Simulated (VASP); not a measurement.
# BaTiO3: the band gap up a ladder of functionals, part 3 of 6

Wanted: bands and gap of BaTiO3 from one functional after another. Left out of this account: 1 further run (bands with TB-mBJ + SOC: it diverged and was aborted). The start is a cell from a database of measured crystal structures.

VASP 6.6.1, plane waves and PAW; the level of theory is named at each step.

So far, least gap on mesh and path (eV): step 2 (bands, level LDA, k 4×4×4) 1.69; step 3 (bands, level PBEsol, k 4×4×4) 1.74; step 4 (bands, level PBE, k 4×4×4) 1.79; step 5 (bands, level r2SCAN, k 4×4×4) 2.19.

### Step 6. Bands with TB-mBJ, k 4×4×4

This step: TB-mBJ; plane waves and PAW (Ba_sv, Ti_sv, O) (VASP 6.6.1).

TB-mBJ is a local potential fitted to gaps: it costs far less than a hybrid but gives no energy.

INCAR reads:

```
SYSTEM = BaTiO3
PREC = Accurate
ENCUT = 520
EDIFF = 1E-06
NELM = 150
ISMEAR = 0
SIGMA = 0.02
LREAL = .FALSE.
ALGO = Normal
METAGGA = MBJ
LASPH = .TRUE.
NBANDS = 35
LORBIT = 11
LWAVE = .FALSE.
LCHARG = .FALSE.
KPAR = 8
```

POSCAR reads:

```
BaTiO3
1.0
    3.9904800000      0.0000000000      0.0000000000
    0.0000000000      3.9904800000      0.0000000000
    0.0000000000      0.0000000000      4.0230300000
Ba Ti O
1 1 3
Direct
    0.0000000000      0.0000000000      0.0000000000
    0.5000000000      0.5000000000      0.5220000000
    0.5000000000      0.5000000000      0.9790000000
    0.5000000000      0.0000000000      0.4880000000
    0.0000000000      0.5000000000      0.4880000000
```

KPOINTS reads:

```
Automatic mesh
0
Gamma
4 4 4
0 0 0
```

KPOINTS_OPT reads:

```
Line mode
16
Line-mode
Reciprocal
  0.00000000   0.00000000   0.00000000 GAMMA
  0.00000000   0.50000000   0.00000000 X

  0.00000000   0.50000000   0.00000000 X
  0.50000000   0.50000000   0.00000000 M

  0.50000000   0.50000000   0.00000000 M
  0.00000000   0.00000000   0.00000000 GAMMA

  0.00000000   0.00000000   0.00000000 GAMMA
  0.00000000   0.00000000   0.50000000 Z

  0.00000000   0.00000000   0.50000000 Z
  0.00000000   0.50000000   0.50000000 R

  0.00000000   0.50000000   0.50000000 R
  0.50000000   0.50000000   0.50000000 A

  0.50000000   0.50000000   0.50000000 A
  0.00000000   0.00000000   0.50000000 Z

  0.00000000   0.50000000   0.00000000 X
  0.00000000   0.50000000   0.50000000 R

  0.50000000   0.50000000   0.00000000 M
  0.50000000   0.50000000   0.50000000 A
```

The projector-augmented-wave data sets are Ba_sv, Ti_sv and O (PBE family, release 64).

The run is started by

```
> mpirun -np 8 vasp_std
```

Numbers of over 12 decimals in the logs are rounded to 6 here.

What it wrote:

```text
[... set-up lines as in an earlier step ...]
 entering main loop
       N       E                     dE             d eps       ncg     rms          rms(c)
DAV:   1     0.887307591875E+03    0.88731E+03   -0.19570E+04  1260   0.122E+03
DAV:   2     0.481279618100E+03   -0.40603E+03   -0.37828E+03  1356   0.353E+02
DAV:   3     0.441277041521E+03   -0.40003E+02   -0.39359E+02  1887   0.109E+02
DAV:   4     0.439374780067E+03   -0.19023E+01   -0.18912E+01  1786   0.194E+01
[...]
DAV:   8     0.451294112973E+03    0.75204E+01   -0.86030E+00  1653   0.246E+01    0.437E+00
DAV:   9     0.450547944047E+03   -0.74617E+00   -0.24319E+00  1387   0.116E+01    0.617E+00
DAV:  10     0.453536219337E+03    0.29883E+01   -0.11031E+01  1303   0.246E+01    0.257E+00
[... 130 further cycles ...]
DAV: 141     0.450737788268E+03    0.21618E+00   -0.41422E-03  1460   0.459E-01    0.423E+00
DAV: 142     0.450705817506E+03   -0.31971E-01   -0.69122E-04  1396   0.200E-01    0.422E+00
DAV: 143     0.450722523725E+03    0.16706E-01   -0.25011E-04  1475   0.110E-01    0.417E+00
DAV: 144     0.450819168911E+03    0.96645E-01   -0.12510E-03  1293   0.211E-01    0.415E+00
[...]
DAV: 148     0.451876996991E+03    0.17016E+00   -0.15999E-01  1269   0.180E+00    0.385E+00
DAV: 149     0.444226706216E+03   -0.76503E+01   -0.34690E+01  1541   0.434E+01    0.897E+00
DAV: 150     0.451930706252E+03    0.77040E+01   -0.52011E+01  1497   0.543E+01
 -----------------------------------------------------------------------------
|                                                                             |
|           W    W    AA    RRRRR   N    N  II  N    N   GGGG   !!!           |
|           W    W   A  A   R    R  NN   N  II  NN   N  G    G  !!!           |
|           W    W  A    A  R    R  N N  N  II  N N  N  G       !!!           |
|           W WW W  AAAAAA  RRRRR   N  N N  II  N  N N  G  GGG   !            |
|           WW  WW  A    A  R   R   N   NN  II  N   NN  G    G                |
|           W    W  A    A  R    R  N    N  II  N    N   GGGG   !!!           |
|                                                                             |
|     The electronic self-consistency was not achieved in the given           |
|     number of steps (NELM). The forces and other quantities evaluated       |
|     might not be reliable so examine the results carefully. If you find     |
|     spurious results, we suggest increasing NELM, if you were close to      |
|     convergence or switching to a different ALGO or adjusting the           |
|     density mixing parameters otherwise.                                    |
|                                                                             |
 -----------------------------------------------------------------------------

   1 F= 0.45193071E+03 E0= 0.45193071E+03  d E =-.341352E-11
 Start KPOINTS_OPT (optional k-point list driver)
k-point batch [1-18\144]
       N       E                     dE             ncg
DAV:   1     0.137615119842E+04   -0.79634E+04     1260
DAV:   2    -0.577450564784E+04   -0.71507E+04     1380
DAV:   3    -0.648774595073E+04   -0.71324E+03     1703
DAV:   4    -0.651922043506E+04   -0.31474E+02     1848
[...]
DAV:   8    -0.652002325831E+04   -0.27081E-04     1349
DAV:   9    -0.652002325960E+04   -0.12871E-05     1194
DAV:  10    -0.652002325966E+04   -0.61617E-07     1053
[...]
k-point batch [127-144\144]
       N       E                     dE             ncg
DAV:   1     0.141499655258E+04   -0.23880E+05     1260
DAV:   2    -0.588586709754E+04   -0.73009E+04     1356
DAV:   3    -0.664603163763E+04   -0.76016E+03     1897
DAV:   4    -0.668033580407E+04   -0.34304E+02     1731
DAV:   5    -0.668127341579E+04   -0.93761E+00     1704
DAV:   6    -0.668128818970E+04   -0.14774E-01     1711
DAV:   7    -0.668128830942E+04   -0.11971E-03     1680
DAV:   8    -0.668128831220E+04   -0.27775E-05     1196
DAV:   9    -0.668128831230E+04   -0.10532E-06     1120
```

Elapsed: 79 s, on 8 MPI ranks of Intel Xeon 6975P-C (Granite Rapids), shared host; peak memory 2 GiB.

From OUTCAR (step 6):

```text
 k-point     1 :       0.0000    0.0000    0.0000
  band No.  band energies     occupation
    ...
     16       3.1758      2.00000
     17       3.3632      2.00000
     18       4.0140      2.00000
     19       4.1128      2.00000
     20       4.1128      2.00000
     21       7.7526      0.00000
     22       8.0058      0.00000
     23       8.0059      0.00000
     24       9.6439      0.00000
     25       9.8467      0.00000
    ...

  Total      -65.2306037    -65.2306037    -62.6895641      0.0000000      0.0000000      0.0000000
  in kB    -1631.3923902  -1631.3923902  -1567.8419637      0.0000000      0.0000000      0.0000000
  external PRESSURE =   -1610.2089147 kB  Pullay stress =       0.0000000 kB

 POSITION                                       TOTAL-FORCE (eV/Angst)
 -----------------------------------------------------------------------------------
      0.00000      0.00000      0.00000         0.000000      0.000000     -0.155865
      1.99524      1.99524      2.10002         0.000000      0.000000     -1.851480
      1.99524      1.99524      3.93855         0.000000      0.000000      1.457245
      1.99524      0.00000      1.96324         0.000000      0.000000      0.275050
      0.00000      1.99524      1.96324        -0.000000      0.000000      0.275050
 -----------------------------------------------------------------------------------
    total drift:                               -0.000000      0.000000     -1.428754

  FREE ENERGIE OF THE ION-ELECTRON SYSTEM (eV)
  ---------------------------------------------------
  free  energy   TOTEN  =       451.9307062520 eV

  energy  without entropy=      451.9307062520  energy(sigma->0) =      451.93070625

[... 8 parts as in an earlier step ...]

[... 11 further parts left out ...]
[key lines of the parts left out:]
E-fermi :   4.5454
```

EDIFF was not reached within NELM cycles, so the run counts as unconverged.

### Step 7. Bands with BLYP, k 4×4×4

This step: BLYP; plane waves and PAW (Ba_sv, Ti_sv, O) (VASP 6.6.1).

BLYP comes from molecular chemistry and underbinds dense solids.

INCAR reads:

```
SYSTEM = BaTiO3
PREC = Accurate
ENCUT = 520
EDIFF = 1E-06
NELM = 100
ISMEAR = 0
SIGMA = 0.02
LREAL = .FALSE.
ALGO = Normal
GGA = B5
ALDAX = 1
AGGAX = 1
AGGAC = 1
ALDAC = 0
NBANDS = 35
LASPH = .TRUE.
LORBIT = 11
LWAVE = .FALSE.
LCHARG = .FALSE.
KPAR = 8
```

POSCAR is that of step 6.

KPOINTS is that of step 6.

KPOINTS_OPT is that of step 6.

The run is started by

```
> mpirun -np 8 vasp_std
```

What it wrote:

```text
[banner, memory and clock lines left out]
running    8 mpi-ranks, on    1 nodes
[...]
[... a notice as in an earlier step ...]

 [... a notice as in an earlier step ...]

 LDA part: xc-table for (Slater(with rela. corr.)+VWN5), standard interpolation
 POSCAR, INCAR and KPOINTS ok, starting setup
[...]
entering main loop
       N       E                     dE             d eps       ncg     rms          rms(c)
DAV:   1     0.401992611154E+03    0.40199E+03   -0.19889E+04  1260   0.123E+03
DAV:   2    -0.894473226904E+01   -0.41094E+03   -0.38159E+03  1357   0.355E+02
DAV:   3    -0.481352134438E+02   -0.39190E+02   -0.38634E+02  1791   0.109E+02
DAV:   4    -0.499098402224E+02   -0.17746E+01   -0.17675E+01  1783   0.190E+01
[...]
DAV:  15    -0.380364811368E+02    0.14757E-04   -0.29440E-05  1759   0.346E-02    0.287E-02
DAV:  16    -0.380364708009E+02    0.10336E-04   -0.18011E-05  1503   0.362E-02    0.364E-03
DAV:  17    -0.380364705878E+02    0.21315E-06   -0.22888E-06  1338   0.106E-02
   1 F= -.38036471E+02 E0= -.38036471E+02  d E =-.324519E-45
 Start KPOINTS_OPT (optional k-point list driver)
k-point batch [1-18\144]
       N       E                     dE             ncg
DAV:   1     0.839853641494E+03   -0.84997E+04     1260
DAV:   2    -0.608414567543E+04   -0.69240E+04     1375
DAV:   3    -0.679224104705E+04   -0.70810E+03     1751
DAV:   4    -0.681797504670E+04   -0.25734E+02     1760
DAV:   5    -0.681854949832E+04   -0.57445E+00     1533
DAV:   6    -0.681855993808E+04   -0.10440E-01     1577
DAV:   7    -0.681856027665E+04   -0.33857E-03     1530
DAV:   8    -0.681856028980E+04   -0.13154E-04     1388
DAV:   9    -0.681856029035E+04   -0.54873E-06     1188
[...]
k-point batch [127-144\144]
       N       E                     dE             ncg
DAV:   1     0.878352418671E+03   -0.24417E+05     1260
DAV:   2    -0.620711547489E+04   -0.70855E+04     1380
DAV:   3    -0.696428794349E+04   -0.75717E+03     1881
DAV:   4    -0.699517774380E+04   -0.30890E+02     1653
[...]
DAV:   8    -0.699604299729E+04   -0.24269E-04     1268
DAV:   9    -0.699604299850E+04   -0.12133E-05     1157
DAV:  10    -0.699604299858E+04   -0.78606E-07      984
```

Run time: 23 s. Hardware: 8 MPI ranks; peak memory 1.7 GiB; 2.9 min of CPU time.

From OUTCAR (step 7):

```text
  Total        4.2995802      4.2995802      5.3512734      0.0000000     -0.0000000      0.0000000
  in kB      107.5308520    107.5308520    133.8332963      0.0000000     -0.0000000      0.0000000
  external PRESSURE =     116.2983334 kB  Pullay stress =       0.0000000 kB

 POSITION                                       TOTAL-FORCE (eV/Angst)
 -----------------------------------------------------------------------------------
      0.00000      0.00000      0.00000        -0.000000      0.000000      0.147691
      1.99524      1.99524      2.10002        -0.000000     -0.000000     -0.311111
      1.99524      1.99524      3.93855        -0.000000     -0.000000      0.183686
      1.99524      0.00000      1.96324        -0.000000      0.000000     -0.010133
      0.00000      1.99524      1.96324         0.000000      0.000000     -0.010133
 -----------------------------------------------------------------------------------
    total drift:                                0.000000      0.000000     -0.000096

  FREE ENERGIE OF THE ION-ELECTRON SYSTEM (eV)
  ---------------------------------------------------
  free  energy   TOTEN  =       -38.0364705878 eV

  energy  without entropy=      -38.0364705878  energy(sigma->0) =      -38.03647059

[... 2 parts as in an earlier step ...]

[... 1 further part left out ...]
[key lines of the parts left out:]
E-fermi :   4.4633
```

At this level the cell is under a pressure of 11.6 GPa, so at these settings it is away from equilibrium.

The electronic bands at the labelled points (eV, zero at the valence-band top; v1 is the highest filled band, c1 the lowest empty one):

```csv
point,v4,v3,v2,v1,c1,c2,c3,c4
Γ,-1.16,-0.45,-0.37,-0.37,1.81,2.18,2.18,3.98
X,-1.82,-1.65,-1.12,-0.97,2.30,3.48,3.55,4.11
M,-1.79,-1.08,-1.08,-0.09,3.57,3.57,3.92,4.68
Γ,-1.16,-0.45,-0.37,-0.37,1.81,2.18,2.18,3.98
Z,-1.94,-1.91,-0.71,-0.71,1.96,3.59,3.59,3.98
R,-1.70,-0.92,-0.88,-0.26,3.50,3.60,3.92,4.85
A,-2.41,-0.18,-0.18,0.00,4.14,4.15,4.15,6.56
Z,-1.94,-1.91,-0.71,-0.71,1.96,3.59,3.59,3.98
jump to X,-1.82,-1.65,-1.12,-0.97,2.30,3.48,3.55,4.11
R,-1.70,-0.92,-0.88,-0.26,3.50,3.60,3.92,4.85
jump to M,-1.79,-1.08,-1.08,-0.09,3.57,3.57,3.92,4.68
A,-2.41,-0.18,-0.18,0.00,4.14,4.15,4.15,6.56
```

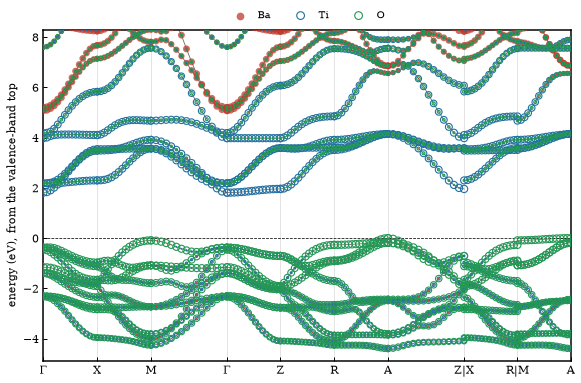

Electronic bands along the path; dots are coloured as in the legend, and their area grows with the weight.

The gap is 1.81 eV, indirect, from A to Γ. Against LDA that is +0.12 eV; this run took 1.5 times the core time.

### Step 8. Bands with SCAN, k 4×4×4

This step: SCAN; plane waves and PAW (Ba_sv, Ti_sv, O) (VASP 6.6.1).

SCAN adds the kinetic-energy density; it is numerically more delicate than r2SCAN.

INCAR: that of step 7 with these lines changed.

```diff
@@ -9,9 +9,5 @@
 ALGO = Normal
-GGA = B5
-ALDAX = 1
-AGGAX = 1
-AGGAC = 1
-ALDAC = 0
+METAGGA = SCAN
+LASPH = .TRUE.
 NBANDS = 35
-LASPH = .TRUE.
 LORBIT = 11
```

POSCAR is that of step 7.

KPOINTS is that of step 7.

KPOINTS_OPT is that of step 7.

The run is started by

```
> mpirun -np 8 vasp_std
```

What it wrote:

```text
[... set-up lines as in an earlier step ...]
 entering main loop
       N       E                     dE             d eps       ncg     rms          rms(c)
DAV:   1     0.349225048334E+03    0.34923E+03   -0.20197E+04  1260   0.126E+03
DAV:   2    -0.716867556713E+02   -0.42091E+03   -0.39174E+03  1366   0.364E+02
DAV:   3    -0.112475694471E+03   -0.40789E+02   -0.40180E+02  1809   0.112E+02
DAV:   4    -0.114312610075E+03   -0.18369E+01   -0.18280E+01  1754   0.194E+01
[...]
DAV:  17    -0.913441429063E+02    0.29289E-05   -0.12596E-06  1088   0.737E-03    0.296E-03
DAV:  18    -0.913441413736E+02    0.15327E-05   -0.20266E-07   714   0.370E-03    0.820E-04
DAV:  19    -0.913441410357E+02    0.33785E-06   -0.10863E-07   711   0.235E-03
   1 F= -.91344141E+02 E0= -.91344141E+02  d E =-.592652E-63
 Start KPOINTS_OPT (optional k-point list driver)
k-point batch [1-18\144]
       N       E                     dE             ncg
DAV:   1     0.217316291029E+03   -0.91222E+04     1260
DAV:   2    -0.697100081156E+04   -0.71883E+04     1372
DAV:   3    -0.770065622460E+04   -0.72966E+03     1750
DAV:   4    -0.772962494760E+04   -0.28969E+02     1768
DAV:   5    -0.773028546460E+04   -0.66052E+00     1496
DAV:   6    -0.773029913946E+04   -0.13675E-01     1596
DAV:   7    -0.773029961546E+04   -0.47600E-03     1512
DAV:   8    -0.773029963447E+04   -0.19012E-04     1431
DAV:   9    -0.773029963529E+04   -0.81894E-06     1232
[...]
k-point batch [127-144\144]
       N       E                     dE             ncg
DAV:   1     0.255909839563E+03   -0.25039E+05     1260
DAV:   2    -0.709555026282E+04   -0.73515E+04     1364
DAV:   3    -0.787866586828E+04   -0.78312E+03     1921
DAV:   4    -0.791069329136E+04   -0.32027E+02     1675
DAV:   5    -0.791151487792E+04   -0.82159E+00     1700
DAV:   6    -0.791152781698E+04   -0.12939E-01     1595
DAV:   7    -0.791152824454E+04   -0.42756E-03     1716
DAV:   8    -0.791152826017E+04   -0.15631E-04     1208
DAV:   9    -0.791152826097E+04   -0.80063E-06     1175
```

Wall time 54 s (8 MPI ranks); peak memory 1.8 GiB.

OUTCAR, selected parts (step 8):

```text
  Total        0.4692417      0.4692417      1.4978417      0.0000000      0.0000000      0.0000000
  in kB       11.7355542     11.7355542     37.4604467      0.0000000      0.0000000      0.0000000
  external PRESSURE =      20.3105184 kB  Pullay stress =       0.0000000 kB

 POSITION                                       TOTAL-FORCE (eV/Angst)
 -----------------------------------------------------------------------------------
      0.00000      0.00000      0.00000         0.000000      0.000000      0.145669
      1.99524      1.99524      2.10002        -0.000000      0.000000     -0.211119
      1.99524      1.99524      3.93855        -0.000000     -0.000000     -0.001764
      1.99524      0.00000      1.96324        -0.000000      0.000000      0.033607
      0.00000      1.99524      1.96324         0.000000      0.000000      0.033607
 -----------------------------------------------------------------------------------
    total drift:                                0.000000      0.000000      0.025050

  FREE ENERGIE OF THE ION-ELECTRON SYSTEM (eV)
  ---------------------------------------------------
  free  energy   TOTEN  =       -91.3441410357 eV

  energy  without entropy=      -91.3441410357  energy(sigma->0) =      -91.34414104

[... 2 parts as in an earlier step ...]

[... 1 further part left out ...]
[key lines of the parts left out:]
E-fermi :   3.8408
```

At this level the cell is under a pressure of 2.0 GPa, so at these settings it is away from equilibrium.

The electronic bands at the labelled points (eV, zero at the valence-band top; v1 is the highest filled band, c1 the lowest empty one):

```csv
point,v4,v3,v2,v1,c1,c2,c3,c4
Γ,-1.21,-0.48,-0.39,-0.39,2.19,2.55,2.55,4.33
X,-1.85,-1.69,-1.18,-1.03,2.67,3.89,3.96,4.47
M,-1.92,-1.12,-1.12,-0.09,3.98,3.98,4.36,5.06
Γ,-1.21,-0.48,-0.39,-0.39,2.19,2.55,2.55,4.33
Z,-2.01,-1.98,-0.76,-0.76,2.34,4.01,4.01,4.33
R,-1.83,-0.96,-0.93,-0.27,3.92,4.02,4.36,5.23
A,-2.47,-0.18,-0.18,0.00,4.59,4.60,4.60,7.06
Z,-2.01,-1.98,-0.76,-0.76,2.34,4.01,4.01,4.33
jump to X,-1.85,-1.69,-1.18,-1.03,2.67,3.89,3.96,4.47
R,-1.83,-0.96,-0.93,-0.27,3.92,4.02,4.36,5.23
jump to M,-1.92,-1.12,-1.12,-0.09,3.98,3.98,4.36,5.06
A,-2.47,-0.18,-0.18,0.00,4.59,4.60,4.60,7.06
```

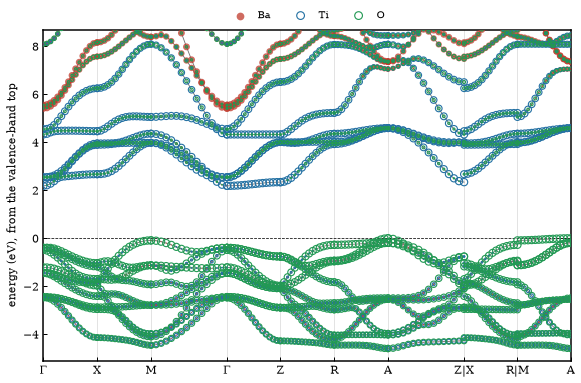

Electronic bands along the path; dots are coloured as in the legend, and their area grows with the weight.

The gap is 2.19 eV, indirect, from A to Γ. Against LDA that is +0.49 eV; this run took 3.6 times the core time.

### Getting the failed run to converge

The band run in step 6 didn't reach self-consistency in the 150 steps that NELM allowed. Late in its longest cycle it stood at:

```text
DAV: 148     0.451876996991E+03    0.17016E+00   -0.15999E-01  1269   0.180E+00    0.385E+00
DAV: 149     0.444226706216E+03   -0.76503E+01   -0.34690E+01  1541   0.434E+01    0.897E+00
DAV: 150     0.451930706252E+03    0.77040E+01   -0.52011E+01  1497   0.543E+01
```

VASP says so:

```text
 -----------------------------------------------------------------------------
|                                                                             |
|           W    W    AA    RRRRR   N    N  II  N    N   GGGG   !!!           |
|           W    W   A  A   R    R  NN   N  II  NN   N  G    G  !!!           |
|           W    W  A    A  R    R  N N  N  II  N N  N  G       !!!           |
|           W WW W  AAAAAA  RRRRR   N  N N  II  N  N N  G  GGG   !            |
|           WW  WW  A    A  R   R   N   NN  II  N   NN  G    G                |
|           W    W  A    A  R    R  N    N  II  N    N   GGGG   !!!           |
|                                                                             |
|     The electronic self-consistency was not achieved in the given           |
|     number of steps (NELM). The forces and other quantities evaluated       |
|     might not be reliable so examine the results carefully. If you find     |
|     spurious results, we suggest increasing NELM, if you were close to      |
|     convergence or switching to a different ALGO or adjusting the           |
|     density mixing parameters otherwise.                                    |
|                                                                             |
 -----------------------------------------------------------------------------
```

The new tries, beside the failed run:

| run | outcome | wall time |
| --- | --- | --- |
| first run | not converged after 150 cycles | 79 s |
| the same settings | not converged after 150 cycles | 2.2 min |
| gentler mixing of the density and more electronic steps | stopped with an error | 6.2 min |
| the data sets Ba_sv_GW + Ti_sv_GW + O_GW at 520 eV and more electronic steps | converged after 62 cycles | 94 s |

The first run was on 8 MPI ranks of Intel Xeon 6975P-C (Granite Rapids), shared host. The new runs used another build of VASP 6.6.1, on 8 MPI ranks of AMD EPYC (Zen 5) in a virtual machine, shared host. The input that worked differs from the first in these lines:

```diff
-NELM = 150
+NELM = 300
-NBANDS = 35
```

Started by `mpirun -np 8 vasp_std`, it ends with:

```text
DAV:  60     0.450638204313E+03   -0.13999E-05   -0.24878E-09   480   0.728E-04    0.647E-05
DAV:  61     0.450638205512E+03    0.11993E-05   -0.19901E-09   480   0.934E-04    0.609E-05
DAV:  62     0.450638205300E+03   -0.21279E-06   -0.16866E-09   480   0.589E-04
   1 F= 0.45063821E+03 E0= 0.45063821E+03  d E =-.302217E-15
```

Among its results: gap 2.582 eV. The run that converged has the data sets Ba_sv_GW, Ti_sv_GW and O_GW in place of Ba_sv, Ti_sv and O. Gentler mixing on the first data sets didn't help. The new run's energies have another zero than those of runs on the first data sets.

(Part 3 of 6 ends here.)

[Lines on the potential files, build, host, timing and source positions are cut from VASP's logs without a mark.]

[Logs are printed without paths, hosts, clocks, repeated set-up lines and the standing remarks that a program may print on its own settings, such as how far it seeks lower states.]

[Hosts, paths, dates, database ids (printed as entryN), source tags and the programs' standing remarks are cut or masked in the printed files.]
